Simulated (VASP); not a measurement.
**InGaN2: geometry relaxation (part 1 of 4)**

InGaN2 (P3m1, 4 atoms in the cell), computed with Kohn-Sham DFT of a periodic cell, PBEsol, VASP PAW PBE potentials, recommended, no spin polarisation (VASP 6.6.1).

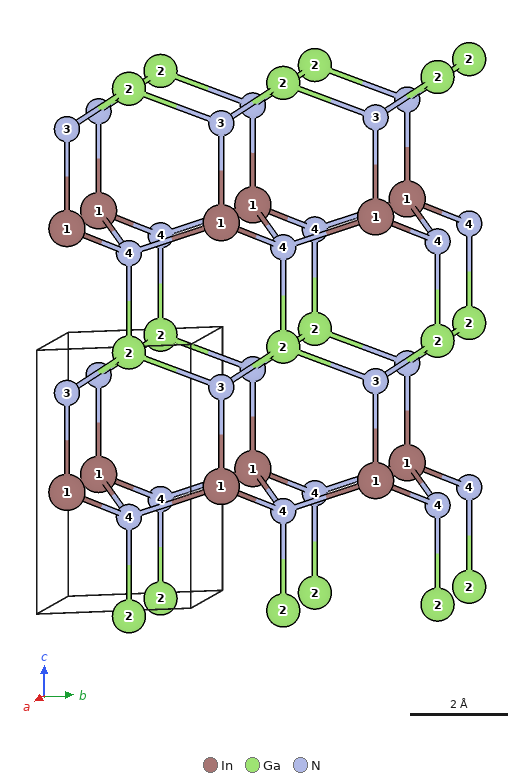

Fig. 1: The structure as given in the input (ball-and-stick view of the cell of the calculation, repeated 2 × 3 × 2, seen slightly off an axis; atoms are numbered from 1 in the order of the input).

INCAR:
```
PREC     = Accurate       # precision mode
ENCUT    = 200            # plane-wave cutoff, eV
EDIFF    = 1E-6           # SCF threshold, eV
ISMEAR   = 0              # smearing method
SIGMA    = 0.02           # smearing width, eV
LREAL    = F              # projectors in reciprocal space
LASPH    = T              # aspherical terms in the spheres
NELM     = 80             # most SCF steps
ALGO     = Normal         # electronic algorithm
ISIF     = 3              # what is computed and relaxed
LWAVE    = F              # write WAVECAR
LCHARG   = F              # write CHGCAR
GGA      = PS             # functional
IBRION   = 2              # ionic algorithm
NSW      = 60             # ionic steps
EDIFFG   = -0.005         # ionic threshold
```

KPOINTS:
```
regular mesh
0
Gamma
  11 11 6
```

POSCAR:
```
InGaN2
1.0
    3.3647748500      0.0000000000      0.0000000000
   -1.6823874200      2.9139805000      0.0000000000
    0.0000000000      0.0000000000      5.4786749400
In Ga N
1 1 2
Direct
    0.6666666700      0.3333333300      0.4990837100
    0.3333333300      0.6666666700      0.9990837100
    0.6666666700      0.3333333300      0.8759162900
    0.3333333300      0.6666666700      0.3759162900
```

Command:
```bash
cat potpaw_PBE.64/In_d/POTCAR potpaw_PBE.64/Ga_d/POTCAR potpaw_PBE.64/N/POTCAR > POTCAR
mpirun -np 1 vasp_std > vasp.out
```

OSZICAR:
```
N       E                     dE             d eps       ncg     rms          rms(c)
DAV:   1     0.186320886227E+03    0.18632E+03   -0.11120E+04  3902   0.126E+03
DAV:   2    -0.107186396442E+02   -0.19704E+03   -0.19257E+03  4080   0.318E+02
DAV:   3    -0.254281592995E+02   -0.14710E+02   -0.14625E+02  4526   0.912E+01
DAV:   4    -0.257224899827E+02   -0.29433E+00   -0.29394E+00  4658   0.132E+01
DAV:   5    -0.257299137264E+02   -0.74237E-02   -0.74216E-02  4670   0.171E+00    0.139E+01
DAV:   6    -0.240273184069E+02    0.17026E+01   -0.43094E+00  5942   0.408E+01    0.795E+00
DAV:   7    -0.239041956028E+02    0.12312E+00   -0.59810E-01  4684   0.654E+00    0.304E+00
DAV:   8    -0.238673401295E+02    0.36855E-01   -0.74678E-02  4972   0.281E+00    0.919E-01
DAV:   9    -0.238636349712E+02    0.37052E-02   -0.11332E-02  5762   0.156E+00    0.270E-01
DAV:  10    -0.238637706209E+02   -0.13565E-03   -0.13934E-03  4152   0.330E-01    0.129E-01
DAV:  11    -0.238638099043E+02   -0.39283E-04   -0.44366E-04  6452   0.213E-01    0.406E-02
DAV:  12    -0.238638242153E+02   -0.14311E-04   -0.83239E-05  4264   0.102E-01    0.356E-02
DAV:  13    -0.238638246884E+02   -0.47312E-06   -0.10634E-05  4638   0.466E-02    0.157E-02
DAV:  14    -0.238638238893E+02    0.79909E-06   -0.12190E-06  2700   0.161E-02
   1 F= -.23863824E+02 E0= -.23863808E+02  d E =-.238638E+02
       N       E                     dE             d eps       ncg     rms          rms(c)
DAV:   1    -0.523744846956E+03   -0.49988E+03   -0.47372E+03  4930   0.103E+03    0.504E+02
DAV:   2    -0.131541488677E+02    0.51059E+03   -0.17874E+03  4278   0.117E+03    0.107E+02
DAV:   3     0.604852712841E+02    0.73639E+02   -0.32148E+02  5836   0.549E+02    0.100E+02
DAV:   4     0.836812094836E+02    0.23196E+02   -0.68901E+01  6130   0.196E+02    0.605E+01
DAV:   5     0.892171435401E+02    0.55359E+01   -0.14167E+01  5760   0.965E+01    0.279E+01
DAV:   6     0.895854000597E+02    0.36826E+00   -0.21315E+00  6600   0.672E+01    0.317E+00
DAV:   7     0.895658496722E+02   -0.19550E-01   -0.55433E-01  5358   0.143E+01    0.195E+00
DAV:   8     0.895652041450E+02   -0.64553E-03   -0.64263E-02  7146   0.494E+00    0.762E-01
DAV:   9     0.895666453343E+02    0.14412E-02   -0.10796E-02  5988   0.295E+00    0.224E-01
DAV:  10     0.895665127054E+02   -0.13263E-03   -0.16457E-03  5836   0.591E-01    0.132E-01
DAV:  11     0.895665393305E+02    0.26625E-04   -0.67687E-05  7238   0.408E-01    0.460E-02
DAV:  12     0.895665437549E+02    0.44244E-05   -0.40492E-05  5664   0.107E-01    0.926E-03
DAV:  13     0.895665436019E+02   -0.15304E-06   -0.28534E-06  3754   0.281E-02
   2 F= 0.89566544E+02 E0= 0.89566559E+02  d E =0.113430E+03
       N       E                     dE             d eps       ncg     rms          rms(c)
DAV:   1    -0.192256208032E+03   -0.28182E+03   -0.10122E+04  4246   0.177E+03    0.318E+03
DAV:   2    -0.107525433132E+03    0.84731E+02   -0.15658E+03  3894   0.295E+02    0.121E+03
DAV:   3    -0.667790553582E+02    0.40746E+02   -0.74758E+01  4702   0.915E+01    0.921E+02
DAV:   4    -0.282052804067E+02    0.38574E+02   -0.71239E+01  4748   0.106E+02    0.117E+02
DAV:   5    -0.270936310216E+02    0.11116E+01   -0.62855E+00  4704   0.200E+01    0.109E+02
DAV:   6    -0.263551859088E+02    0.73845E+00   -0.23592E+00  6200   0.126E+01    0.325E+01
DAV:   7    -0.263175188905E+02    0.37667E-01   -0.20971E-01  4380   0.460E+00    0.876E+00
DAV:   8    -0.263120961190E+02    0.54228E-02   -0.17672E-02  4788   0.203E+00    0.297E+00
DAV:   9    -0.263119030505E+02    0.19307E-03   -0.22460E-03  5108   0.567E-01    0.193E+00
DAV:  10    -0.263118087834E+02    0.94267E-04   -0.34100E-04  4428   0.181E-01    0.297E-01
DAV:  11    -0.263118142134E+02   -0.54300E-05   -0.28088E-05  5988   0.756E-02    0.321E-01
DAV:  12    -0.263118122379E+02    0.19755E-05   -0.28787E-06  3940   0.214E-02    0.122E-01
DAV:  13    -0.263118112307E+02    0.10072E-05   -0.11993E-06  2976   0.205E-02    0.982E-03
DAV:  14    -0.263118111402E+02    0.90543E-07   -0.23666E-07  2340   0.841E-03
   3 F= -.26311811E+02 E0= -.26311811E+02  d E =-.244799E+01
       N       E                     dE             d eps       ncg     rms          rms(c)
DAV:   1    -0.267877255078E+02   -0.47591E+00   -0.53539E+00  4410   0.467E+01    0.368E+00
DAV:   2    -0.265812657860E+02    0.20646E+00   -0.47046E-01  4658   0.166E+01    0.141E+00
DAV:   3    -0.265333078503E+02    0.47958E-01   -0.96534E-02  4668   0.739E+00    0.539E-01
DAV:   4    -0.265316231312E+02    0.16847E-02   -0.13989E-02  3822   0.104E+00    0.482E-01
DAV:   5    -0.265301919110E+02    0.14312E-02   -0.16729E-03  6104   0.615E-01    0.141E-01
DAV:   6    -0.265300564464E+02    0.13546E-03   -0.47897E-04  5088   0.400E-01    0.595E-02
DAV:   7    -0.265300575746E+02   -0.11282E-05   -0.62627E-05  4314   0.676E-02    0.215E-02
DAV:   8    -0.265300562102E+02    0.13644E-05   -0.31160E-06  3876   0.297E-02    0.551E-03
DAV:   9    -0.265300561446E+02    0.65586E-07   -0.19531E-06  2984   0.155E-02
   4 F= -.26530056E+02 E0= -.26530056E+02  d E =-.266623E+01
       N       E                     dE             d eps       ncg     rms          rms(c)
DAV:   1    -0.270827748023E+02   -0.55272E+00   -0.91071E+00  4440   0.629E+01    0.494E+00
DAV:   2    -0.267206567911E+02    0.36212E+00   -0.83120E-01  4774   0.234E+01    0.186E+00
DAV:   3    -0.266383228777E+02    0.82334E-01   -0.16338E-01  4668   0.996E+00    0.722E-01
DAV:   4    -0.266352712339E+02    0.30516E-02   -0.24449E-02  3806   0.145E+00    0.657E-01
DAV:   5    -0.266326686170E+02    0.26026E-02   -0.32622E-03  6318   0.103E+00    0.182E-01
DAV:   6    -0.266324394586E+02    0.22916E-03   -0.10185E-03  5116   0.606E-01    0.871E-02
DAV:   7    -0.266324464009E+02   -0.69423E-05   -0.11914E-04  4272   0.940E-02    0.295E-02
DAV:   8    -0.266324429071E+02    0.34938E-05   -0.73611E-06  4806   0.476E-02    0.655E-03
DAV:   9    -0.266324425300E+02    0.37711E-06   -0.34624E-06  4034   0.209E-02
   5 F= -.26632443E+02 E0= -.26632443E+02  d E =-.276862E+01
       N       E                     dE             d eps       ncg     rms          rms(c)
DAV:   1    -0.261958667329E+02    0.43658E+00   -0.38780E+02  3696   0.137E+02    0.111E+01
DAV:   2    -0.272467595345E+02   -0.10509E+01   -0.19645E+01  4758   0.387E+01    0.384E+00
DAV:   3    -0.270384062717E+02    0.20835E+00   -0.94377E-01  5524   0.210E+01    0.327E+00
DAV:   4    -0.270117767098E+02    0.26630E-01   -0.23105E-01  5874   0.550E+00    0.220E+00
DAV:   5    -0.270023423410E+02    0.94344E-02   -0.24507E-02  5118   0.298E+00    0.629E-01
DAV:   6    -0.270015507537E+02    0.79159E-03   -0.62275E-03  6854   0.149E+00    0.203E-01
DAV:   7    -0.270015943538E+02   -0.43600E-04   -0.99030E-04  4008   0.339E-01    0.102E-01
DAV:   8    -0.270015852996E+02    0.90542E-05   -0.68284E-05  5902   0.865E-02    0.313E-02
DAV:   9    -0.270015840394E+02    0.12603E-05   -0.72258E-06  4910   0.520E-02    0.164E-02
DAV:  10    -0.270015839057E+02    0.13372E-06   -0.10395E-06  2520   0.217E-02
   6 F= -.27001584E+02 E0= -.27001584E+02  d E =-.369141E+00
       N       E                     dE             d eps       ncg     rms          rms(c)
DAV:   1    -0.272732359741E+02   -0.27165E+00   -0.67923E+01  4368   0.681E+01    0.421E+00
DAV:   2    -0.274279923055E+02   -0.15476E+00   -0.26912E+00  5152   0.190E+01    0.126E+00
DAV:   3    -0.273970775668E+02    0.30915E-01   -0.11775E-01  5498   0.934E+00    0.737E-01
DAV:   4    -0.273920479678E+02    0.50296E-02   -0.28210E-02  6054   0.292E+00    0.290E-01
DAV:   5    -0.273916674808E+02    0.38049E-03   -0.38779E-03  5050   0.981E-01    0.113E-01
DAV:   6    -0.273916100597E+02    0.57421E-04   -0.46436E-04  4544   0.344E-01    0.392E-02
DAV:   7    -0.273916079605E+02    0.20992E-05   -0.49099E-05  5340   0.237E-01    0.221E-02
DAV:   8    -0.273916086978E+02   -0.73723E-06   -0.93148E-06  4786   0.499E-02
   7 F= -.27391609E+02 E0= -.27391609E+02  d E =-.759166E+00
       N       E                     dE             d eps       ncg     rms          rms(c)
DAV:   1    -0.281172793058E+02   -0.72567E+00   -0.13153E+02  4230   0.181E+02    0.103E+01
DAV:   2    -0.275174368603E+02    0.59984E+00   -0.12352E+01  4506   0.568E+01    0.382E+00
DAV:   3    -0.272445635513E+02    0.27287E+00   -0.16143E+00  5482   0.246E+01    0.160E+00
DAV:   4    -0.272269311369E+02    0.17632E-01   -0.18078E-01  4328   0.377E+00    0.117E+00
DAV:   5    -0.272153746249E+02    0.11557E-01   -0.16562E-02  5892   0.130E+00    0.526E-01
DAV:   6    -0.272136694803E+02    0.17051E-02   -0.22556E-03  5422   0.935E-01    0.126E-01
DAV:   7    -0.272136822617E+02   -0.12781E-04   -0.48553E-04  4146   0.177E-01    0.765E-02
DAV:   8    -0.272136815348E+02    0.72689E-06   -0.68967E-05  5618   0.745E-02    0.284E-02
DAV:   9    -0.272136805886E+02    0.94622E-06   -0.14308E-05  4086   0.341E-02    0.995E-03
DAV:  10    -0.272136799813E+02    0.60726E-06   -0.94499E-07  2568   0.110E-02
   8 F= -.27213680E+02 E0= -.27213680E+02  d E =0.177929E+00
       N       E                     dE             d eps       ncg     rms          rms(c)
DAV:   1    -0.280675116739E+02   -0.85383E+00   -0.40414E+01  5192   0.810E+01    0.967E+00
DAV:   2    -0.276481363384E+02    0.41938E+00   -0.29171E+00  5302   0.318E+01    0.219E+00
DAV:   3    -0.275519075060E+02    0.96229E-01   -0.24597E-01  5082   0.946E+00    0.186E+00
DAV:   4    -0.275306295388E+02    0.21278E-01   -0.49569E-02  5866   0.291E+00    0.611E-01
DAV:   5    -0.275291498261E+02    0.14797E-02   -0.54810E-03  5858   0.891E-01    0.185E-01
DAV:   6    -0.275291764630E+02   -0.26637E-04   -0.64516E-04  4662   0.236E-01    0.730E-02
DAV:   7    -0.275291759825E+02    0.48055E-06   -0.53054E-05  4606   0.887E-02    0.204E-02
DAV:   8    -0.275291756003E+02    0.38219E-06   -0.15672E-05  5396   0.338E-02    0.989E-03
DAV:   9    -0.275291754019E+02    0.19840E-06   -0.16158E-06  3202   0.136E-02
   9 F= -.27529175E+02 E0= -.27529175E+02  d E =-.137567E+00
       N       E                     dE             d eps       ncg     rms          rms(c)
DAV:   1    -0.276148488386E+02   -0.85673E-01   -0.25761E+01  4386   0.397E+01    0.285E+00
DAV:   2    -0.276069059339E+02    0.79429E-02   -0.11005E+00  4700   0.157E+01    0.118E+00
DAV:   3    -0.275818504822E+02    0.25055E-01   -0.10728E-01  5076   0.535E+00    0.762E-01
DAV:   4    -0.275762371105E+02    0.56134E-02   -0.16103E-02  5562   0.270E+00    0.325E-01
DAV:   5    -0.275762288064E+02    0.83041E-05   -0.42847E-03  4452   0.637E-01    0.107E-01
DAV:   6    -0.275762289910E+02   -0.18462E-06   -0.22075E-04  4812   0.185E-01    0.681E-02
DAV:   7    -0.275762272725E+02    0.17185E-05   -0.27158E-05  5640   0.119E-01    0.155E-02
DAV:   8    -0.275762275275E+02   -0.25503E-06   -0.42651E-06  4176   0.241E-02
  10 F= -.27576228E+02 E0= -.27576228E+02  d E =-.470521E-01
       N       E                     dE             d eps       ncg     rms          rms(c)
DAV:   1    -0.275879647682E+02   -0.11737E-01   -0.19755E+00  4556   0.122E+01    0.737E-01
DAV:   2    -0.275866691471E+02    0.12956E-02   -0.81631E-02  4548   0.427E+00    0.320E-01
DAV:   3    -0.275846713371E+02    0.19978E-02   -0.89234E-03  5088   0.170E+00    0.191E-01
DAV:   4    -0.275843758074E+02    0.29553E-03   -0.11727E-03  5416   0.664E-01    0.912E-02
DAV:   5    -0.275843562279E+02    0.19580E-04   -0.24410E-04  5024   0.154E-01    0.292E-02
DAV:   6    -0.275843552525E+02    0.97543E-06   -0.18778E-05  4736   0.815E-02    0.175E-02
DAV:   7    -0.275843552810E+02   -0.28567E-07   -0.21094E-06  2900   0.426E-02
  11 F= -.27584355E+02 E0= -.27584355E+02  d E =-.551799E-01
       N       E                     dE             d eps       ncg     rms          rms(c)
DAV:   1    -0.276142962525E+02   -0.29941E-01   -0.13098E+00  4870   0.172E+01    0.138E+00
DAV:   2    -0.275944777358E+02    0.19819E-01   -0.11933E-01  4774   0.650E+00    0.497E-01
DAV:   3    -0.275886987939E+02    0.57789E-02   -0.14606E-02  5336   0.287E+00    0.304E-01
DAV:   4    -0.275881044088E+02    0.59439E-03   -0.24152E-03  5132   0.820E-01    0.142E-01
DAV:   5    -0.275880340334E+02    0.70375E-04   -0.40021E-04  4990   0.240E-01    0.382E-02
DAV:   6    -0.275880326953E+02    0.13381E-05   -0.27361E-05  5730   0.111E-01    0.209E-02
DAV:   7    -0.275880325364E+02    0.15888E-06   -0.36887E-06  4218   0.256E-02
  12 F= -.27588033E+02 E0= -.27588033E+02  d E =-.367726E-02
       N       E                     dE             d eps       ncg     rms          rms(c)
DAV:   1    -0.275913223230E+02   -0.32896E-02   -0.12341E-01  4818   0.541E+00    0.413E-01
DAV:   2    -0.275895281410E+02    0.17942E-02   -0.11652E-02  4738   0.201E+00    0.152E-01
DAV:   3    -0.275889723980E+02    0.55574E-03   -0.14241E-03  5294   0.928E-01    0.872E-02
DAV:   4    -0.275889144250E+02    0.57973E-04   -0.23745E-04  5002   0.249E-01    0.447E-02
DAV:   5    -0.275889039489E+02    0.10476E-04   -0.38533E-05  4908   0.725E-02    0.120E-02
DAV:   6    -0.275889035643E+02    0.38459E-06   -0.18908E-06  2828   0.342E-02
  13 F= -.27588904E+02 E0= -.27588904E+02  d E =-.454828E-02
       N       E                     dE             d eps       ncg     rms          rms(c)
DAV:   1    -0.276021615152E+02   -0.13258E-01   -0.93592E-01  4370   0.994E+00    0.799E-01
DAV:   2    -0.275960817034E+02    0.60798E-02   -0.43155E-02  4868   0.355E+00    0.350E-01
DAV:   3    -0.275931423569E+02    0.29393E-02   -0.61773E-03  5438   0.141E+00    0.160E-01
DAV:   4    -0.275929020243E+02    0.24033E-03   -0.11812E-03  5680   0.567E-01    0.650E-02
DAV:   5    -0.275928988469E+02    0.31775E-05   -0.17394E-04  4530   0.135E-01    0.280E-02
DAV:   6    -0.275928988026E+02    0.44267E-07   -0.14600E-05  5850   0.499E-02    0.120E-02
DAV:   7    -0.275928985224E+02    0.28020E-06   -0.22407E-06  2972   0.148E-02
  14 F= -.27592899E+02 E0= -.27592899E+02  d E =-.399496E-02
       N       E                     dE             d eps       ncg     rms          rms(c)
DAV:   1    -0.275929165379E+02   -0.17735E-04   -0.12639E-03  4360   0.359E-01    0.302E-02
DAV:   2    -0.275929076473E+02    0.88907E-05   -0.55976E-05  4906   0.128E-01    0.129E-02
DAV:   3    -0.275929038515E+02    0.37958E-05   -0.81380E-06  4632   0.511E-02    0.536E-03
DAV:   4    -0.275929035463E+02    0.30519E-06   -0.13268E-06  2304   0.220E-02
  15 F= -.27592904E+02 E0= -.27592904E+02  d E =-.399998E-02
       N       E                     dE             d eps       ncg     rms          rms(c)
DAV:   1    -0.275944505047E+02   -0.15467E-02   -0.32180E-01  3696   0.413E+00    0.345E-01
DAV:   2    -0.275943290079E+02    0.12150E-03   -0.11474E-02  5140   0.158E+00    0.135E-01
DAV:   3    -0.275940060561E+02    0.32295E-03   -0.99629E-04  5226   0.385E-01    0.746E-02
DAV:   4    -0.275939322776E+02    0.73779E-04   -0.16937E-04  5872   0.184E-01    0.292E-02
DAV:   5    -0.275939335333E+02   -0.12557E-05   -0.33980E-05  4238   0.496E-02    0.116E-02
DAV:   6    -0.275939336239E+02   -0.90639E-07   -0.21109E-06  3206   0.173E-02
```

(Continued in part 2 of 4.)

Run time: the PBEsol cell relaxation behind this (4 atoms in its input) took 3.5 min of wall time on one MPI rank of Intel Xeon Platinum 8488C (Sapphire Rapids). The host was shared, so the time is rough.

A second look at the settings:

A setting needs another look in the VASP run above. ENCUT = 200 eV lies below the default cutoff (ENMAX) of the N potential. An incomplete basis shows most in the stress, where it acts as a false pressure (Pulay stress), and so also in a relaxed cell. The usual choice for stresses is about 1.3 times the largest ENMAX.

The run was repeated with this line in the INCAR, all else as before:

```
ENCUT = 520
```

|  | first run | second run |
| --- | --- | --- |
| relaxed volume per atom (Å³) | 10.69 | 13.40 |
| relaxed length of the first cell vector (Å) | 3.096 | 3.354 |
| relaxed length of the third cell vector (Å) | 5.149 | 5.500 |
| gap on the k mesh (eV) | 0.51 | 0.30 |

With the change the relaxed volume per atom grows by 2.71 Å³ (25 %) and the gap falls by 0.21 eV. As far as this setting goes, the second run's values are the better ones. The other settings and the input cell are as before, and weren't tested.

Both runs used VASP 6.6.1, the later one in a build with local bug fixes that don't change this comparison. The second took 10 min on one core of an Intel Xeon Platinum 8375C, on a shared host.
